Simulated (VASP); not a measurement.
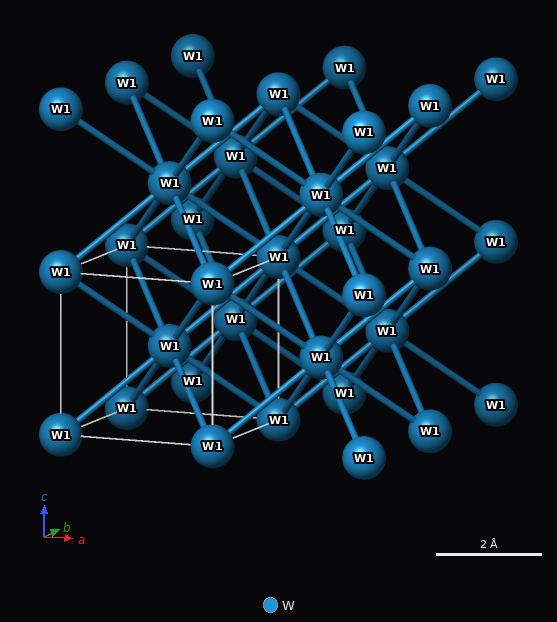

Figure 1. The input geometry (ball-and-stick view of the cell 2 times as large as that of the calculation, set on its symmetry axes, repeated 2 × 2 × 2, seen slightly off an axis; atoms are numbered from 1 in the order of the input). An atom can appear more than once, as a periodic image. Near neighbours in the periodic cell (some may lie outside the picture): W has 8 W at 2.74 Å.

# Geometry relaxation, with input and output: W (part 1 of 2)

W (Im-3m, 1 atom in the cell), computed with Kohn-Sham DFT of a periodic cell, PBE, VASP PAW PBE potentials, recommended, no spin polarisation (VASP 6.6.1).

The structure derives from an entry of the Crystallography Open Database.

INCAR:
```
SYSTEM = W
PREC = Accurate ; ENCUT = 200
EDIFF = 1E-7 ; ISMEAR = 0
SIGMA = 0.1 ; LREAL = .False.
LASPH = .True. ; NELM = 100
ALGO = Normal ; ISIF = 3
LWAVE = .False. ; LCHARG = .False.
GGA = PE ; IBRION = 2
NSW = 80 ; EDIFFG = -0.002
```

KPOINTS:
```
regular mesh
0
Gamma
  18 18 18
  0 0 0
```

POSCAR:
```
W
1.0
   -1.5823450000      1.5823450000      1.5823450000
    1.5823450000     -1.5823450000      1.5823450000
    1.5823450000      1.5823450000     -1.5823450000
W
1
Direct
    0.0000000000      0.0000000000      0.0000000000
```

Run on 1 thread of Intel Xeon (Sapphire Rapids), 176 GiB of memory available, shared host.

Launched with:
```bash
cat potpaw_PBE.64/W_sv/POTCAR > POTCAR
mpirun -np 1 vasp_std > vasp.out
```

OSZICAR:
```
N       E                     dE             d eps       ncg     rms          rms(c)
DAV:   1     0.343636637259E+02    0.34364E+02   -0.46102E+03  4594   0.800E+02
DAV:   2    -0.129685816285E+02   -0.47332E+02   -0.45711E+02  4587   0.203E+02
DAV:   3    -0.135732576993E+02   -0.60468E+00   -0.60098E+00  4949   0.246E+01
DAV:   4    -0.135749694330E+02   -0.17117E-02   -0.17117E-02  4557   0.134E+00
DAV:   5    -0.135749767679E+02   -0.73349E-05   -0.73337E-05  4847   0.850E-02    0.226E+01
DAV:   6    -0.130776460755E+02    0.49733E+00   -0.55073E-01  4569   0.976E+00    0.963E+00
DAV:   7    -0.129441642485E+02    0.13348E+00   -0.31916E-01  4757   0.700E+00    0.516E-01
DAV:   8    -0.129402524882E+02    0.39118E-02   -0.33277E-03  4359   0.862E-01    0.707E-02
DAV:   9    -0.129402438966E+02    0.85916E-05   -0.55843E-05  4941   0.822E-02    0.388E-02
DAV:  10    -0.129402366236E+02    0.72730E-05   -0.12644E-05  4641   0.496E-02    0.126E-03
DAV:  11    -0.129402357270E+02    0.89657E-06   -0.56990E-08  3061   0.281E-03    0.346E-04
DAV:  12    -0.129402353494E+02    0.37759E-06   -0.36768E-09  2286   0.738E-04    0.543E-05
DAV:  13    -0.129402353108E+02    0.38616E-07   -0.47929E-10  2190   0.279E-04
   1 F= -.12940235E+02 E0= -.12938508E+02  d E =-.129402E+02
       N       E                     dE             d eps       ncg     rms          rms(c)
DAV:   1    -0.130244062797E+02   -0.84171E-01   -0.22187E+00  4458   0.233E+01    0.387E+00
DAV:   2    -0.129454854273E+02    0.78921E-01   -0.10809E-01  4452   0.448E+00    0.842E-01
DAV:   3    -0.129307164387E+02    0.14769E-01   -0.36965E-02  4508   0.258E+00    0.792E-01
DAV:   4    -0.129307988448E+02   -0.82406E-04   -0.93200E-04  4458   0.364E-01    0.604E-02
DAV:   5    -0.129307854510E+02    0.13394E-04   -0.30866E-05  4563   0.715E-02    0.425E-03
DAV:   6    -0.129307814892E+02    0.39618E-05   -0.26199E-07  4336   0.548E-03    0.480E-04
DAV:   7    -0.129307814697E+02    0.19543E-07   -0.12446E-08  2415   0.143E-03
   2 F= -.12930781E+02 E0= -.12929102E+02  d E =0.945384E-02
       N       E                     dE             d eps       ncg     rms          rms(c)
DAV:   1    -0.130044310754E+02   -0.73650E-01   -0.15371E+00  4455   0.197E+01    0.304E+00
DAV:   2    -0.129503745050E+02    0.54057E-01   -0.77171E-02  4431   0.366E+00    0.689E-01
DAV:   3    -0.129406866188E+02    0.96879E-02   -0.24958E-02  4526   0.208E+00    0.603E-01
DAV:   4    -0.129406893438E+02   -0.27250E-05   -0.66340E-04  4478   0.300E-01    0.844E-02
DAV:   5    -0.129406951358E+02   -0.57920E-05   -0.97381E-06  4485   0.352E-02    0.580E-03
DAV:   6    -0.129406978492E+02   -0.27133E-05   -0.94921E-08  3024   0.455E-03    0.113E-03
DAV:   7    -0.129406981462E+02   -0.29704E-06   -0.82178E-09  2292   0.115E-03    0.715E-05
DAV:   8    -0.129406980485E+02    0.97712E-07   -0.78462E-10  2175   0.333E-04
   3 F= -.12940698E+02 E0= -.12938982E+02  d E =-.462738E-03
```

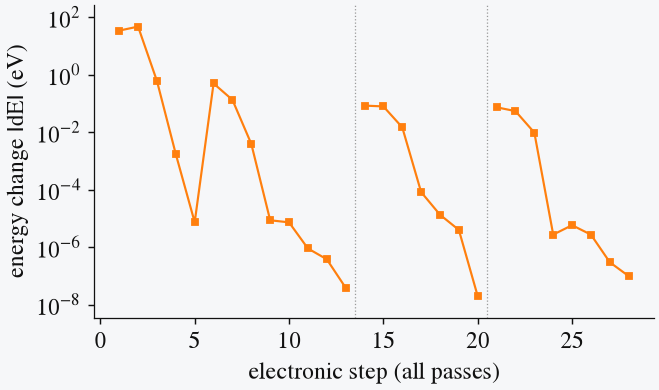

Figure 2. Convergence of the self-consistent field: energy change |dE| against the electronic step. Each stretch between dotted lines is the SCF of one geometry step of a relaxation. The 3 ionic steps take 7 to 13 electronic steps each. The density is held fixed in the first few steps, and dE rises again when its update begins.

Parts of OUTCAR:
```
SYSTEM = W
   PREC = Accurate
   ENCUT = 200
   EDIFF = 1E-7
   ISMEAR = 0
   LREAL = .False.
   LASPH = .True.
   NELM = 100
   ISIF = 3
   GGA = PE
   IBRION = 2
   NSW = 80
   EDIFFG = -0.002

 ion  position               nearest neighbor table
   1  0.000  0.000  0.000-

  LATTYP: Found a body centered cubic cell.
 ALAT       =     3.1646900000

  Lattice vectors:

 A1 = (  -1.5823450000,   1.5823450000,   1.5823450000)
 A2 = (   1.5823450000,  -1.5823450000,   1.5823450000)
 A3 = (   1.5823450000,   1.5823450000,  -1.5823450000)

Analysis of symmetry for initial positions (statically):
=====================================================================
 Subroutine PRICEL returns:
 Original cell was already a primitive cell.

 Routine SETGRP: Setting up the symmetry group for a
 body centered cubic supercell.

 Subroutine GETGRP returns: Found 48 space group operations
 (whereof 48 operations were pure point group operations)
 out of a pool of 48 trial point group operations.

The static configuration has the point symmetry O_h .

Analysis of symmetry for dynamics (positions and initial velocities):
=====================================================================
 Subroutine PRICEL returns:
 Original cell was already a primitive cell.

 Routine SETGRP: Setting up the symmetry group for a
 body centered cubic supercell.

 Subroutine GETGRP returns: Found 48 space group operations
 (whereof 48 operations were pure point group operations)
 out of a pool of 48 trial point group operations.

The dynamic configuration has the point symmetry O_h .

 Subroutine INISYM returns: Found 48 space group operations
 (whereof 48 operations are pure point group operations),
 and found     1 'primitive' translations

----------------------------------------------------------------------------------------

                                     Primitive cell

  volume of cell :      15.8476

  direct lattice vectors                    reciprocal lattice vectors
    -1.582345000  1.582345000  1.582345000     0.000000000  0.315986716  0.315986716
     1.582345000 -1.582345000  1.582345000     0.315986716  0.000000000  0.315986716
     1.582345000  1.582345000 -1.582345000     0.315986716  0.315986716  0.000000000

  length of vectors
     2.740701935  2.740701935  2.740701935     0.446872699  0.446872699  0.446872699

  position of ions in fractional coordinates (direct lattice)
     0.000000000  0.000000000  0.000000000

  ion indices of the primitive-cell ions
   primitive index   ion index
                 1           1

----------------------------------------------------------------------------------------

 KPOINTS: regular mesh

Automatic generation of k-mesh.
 Grid dimensions read from file:
 generate k-points for:   18   18   18

 Generating k-lattice:

  Cartesian coordinates                     Fractional coordinates (reciprocal lattice)
     0.000000000  0.017554818  0.017554818     0.055555556  0.000000000  0.000000000
     0.017554818  0.000000000  0.017554818     0.000000000  0.055555556  0.000000000
     0.017554818  0.017554818  0.000000000     0.000000000  0.000000000  0.055555556

  Length of vectors
     0.024826261  0.024826261  0.024826261

  Shift w.r.t. Gamma in fractional coordinates (k-lattice)
     0.000000000  0.000000000  0.000000000

 Subroutine IBZKPT returns following result:
 ===========================================

 Found    195 irreducible k-points:

 Following reciprocal coordinates:
            Coordinates               Weight
  0.000000  0.000000  0.000000      1.000000
  0.055556  0.000000  0.000000     12.000000
  0.111111  0.000000  0.000000     12.000000
  0.166667  0.000000  0.000000     12.000000
  0.222222  0.000000  0.000000     12.000000
  0.277778  0.000000  0.000000     12.000000
  0.333333  0.000000  0.000000     12.000000
  0.388889  0.000000  0.000000     12.000000
  0.444444  0.000000  0.000000     12.000000
  0.500000  0.000000  0.000000      6.000000
  0.055556  0.055556  0.000000     24.000000
  0.111111  0.055556  0.000000     48.000000
  0.166667  0.055556  0.000000     48.000000
  0.222222  0.055556  0.000000     48.000000
  0.277778  0.055556  0.000000     48.000000
  0.333333  0.055556  0.000000     48.000000
  0.388889  0.055556  0.000000     48.000000
  0.444444  0.055556  0.000000     48.000000
  0.111111  0.111111  0.000000     24.000000
  0.166667  0.111111 -0.000000     48.000000
  0.222222  0.111111  0.000000     48.000000
  0.277778  0.111111  0.000000     48.000000
  0.333333  0.111111 -0.000000     48.000000
  0.388889  0.111111  0.000000     48.000000
 [... further k-points ...]
   k-points           NKPTS =    195   k-points in BZ     NKDIM =    195   number of bands    NBANDS=     11
   number of dos      NEDOS =    301   number of ions     NIONS =      1
   total plane-waves  NPLWV =   2744
   dimension x,y,z NGX =    14 NGY =   14 NGZ =   14
   dimension x,y,z NGXF=    28 NGYF=   28 NGZF=   28
   ions per type =               1
   NGX,Y,Z   is equivalent  to a cutoff of   8.49,  8.49,  8.49 a.u.
   NGXF,Y,Z  is equivalent  to a cutoff of  16.98, 16.98, 16.98 a.u.
 SYSTEM =  W
   PREC   = accura    normal or accurate (medium, high low for compatibility)
   ISTART =      0    job   : 0-new  1-cont  2-samecut
   ICHARG =      2    charge: 1-file 2-atom 10-const
   ISPIN  =      1    spin polarized calculation?
   LNONCOLLINEAR =      F non collinear calculations
   LSORBIT =      F    spin-orbit coupling
   LASPH  =      T    aspherical Exc in radial PAW
   ENCUT  =  200.0 eV  14.70 Ry    3.83 a.u.   3.16  3.16  3.16*2*pi/ulx,y,z
   NELM   =    100;   NELMIN=  2; NELMDL= -5     # of ELM steps
   EDIFF  = 0.1E-06   stopping-criterion for ELM
   LREAL  =      F    real-space projection
   EDIFFG = -.2E-02   stopping-criterion for IOM
   NSW    =     80    number of steps for IOM
   IBRION =      2    ionic relax: 0-MD 1-quasi-New 2-CG
   NFREE  =      1    steps in history (QN), initial steepest desc. (CG)
   ISIF   =      3    stress and relaxation
   ISYM   =      2    0-nonsym 1-usesym 2-fastsym
   POTIM  = 0.5000    time-step for ionic-motion
   TEBEG  =    0.0;   TEEND  =   0.0 temperature during run
   PSTRESS=    0.0 pullay stress
   NELECT =      14.0000    total number of electrons
   NUPDOWN=      -1.0000    fix difference up-down
   EMIN   =  10.00;   EMAX   =-10.00  energy-range for DOS
   EFERMI =   0.00;   METHOD = LEGACY
   ISMEAR =     0;   SIGMA  =   0.10  broadening in eV -4-tet -1-fermi 0-gaus
   EFERMI_NEDOS =   21; number of points for ismear=-14 and -15
   IALGO  =     38    algorithm
   IMIX   =      4    mixing-type and parameters
     AMIX     =   0.40;   BMIX     =  1.00
     AMIX_MAG =   1.60;   BMIX_MAG =  1.00
  volume/ion in A,a.u.               =      15.85       106.94
  Fermi-wavevector in a.u.,A,eV,Ry     =   1.570832  2.968442 33.572544  2.467512
  Thomas-Fermi vector in A             =   2.672506
   LORBIT       =      0    0 simple, 1 ext, 2 COOP (PROOUT), +10 PAW based schemes
   GGA     = PE    functional components
   LHFCALC =     F    Hartree Fock is set to
   AEXX    =    0.0000 exact exchange contribution
   IVDW    =     0    specifies the selected vdW correction
   LEPSILON=     F    determine dielectric tensor
   LRPA    =     F    only Hartree local field effects (RPA)
 conjugate gradient relaxation of ions
 non-spin polarized calculation
 Gauss-broadening in eV      SIGMA  =   0.10
  energy-cutoff  :      200.00
  volume of cell :       15.85
 maximum number of plane-waves:       116
 NGX is ok and might be reduce to    14
   NGX =  7   NGY =  7   NGZ =  7
```

The PBE cell relaxation behind this needed 16 s of wall time on one MPI rank of Intel Xeon Platinum 8488C (Sapphire Rapids). The machine was shared with other jobs.

Refining the calculation:

A setting needs another look in the VASP run above. ENCUT = 200 eV lies below the default cutoff (ENMAX) of the W_sv potential. An incomplete basis shows most in the stress, where it acts as a false pressure (Pulay stress), and so also in a relaxed cell. The usual choice for stresses is about 1.3 times the largest ENMAX.

So the calculation was run again with this line in the INCAR, and nothing else changed:

```
ENCUT = 300
```

|  | first run | second run |
| --- | --- | --- |
| relaxed volume per atom (Å³) | 15.77 | 16.11 |
| relaxed length of the first cell vector (Å) | 2.736 | 2.756 |

With the change the relaxed volume per atom grows by 0.34 Å³ (2.2 %). As far as this setting goes, the second run's values are the better ones. The other settings and the input cell are as before, and weren't tested.

Both runs used VASP 6.6.1, the later one in a build with local bug fixes that don't change this comparison. The second took 24 s on one core of an Intel Xeon Platinum 8375C, on a shared host.
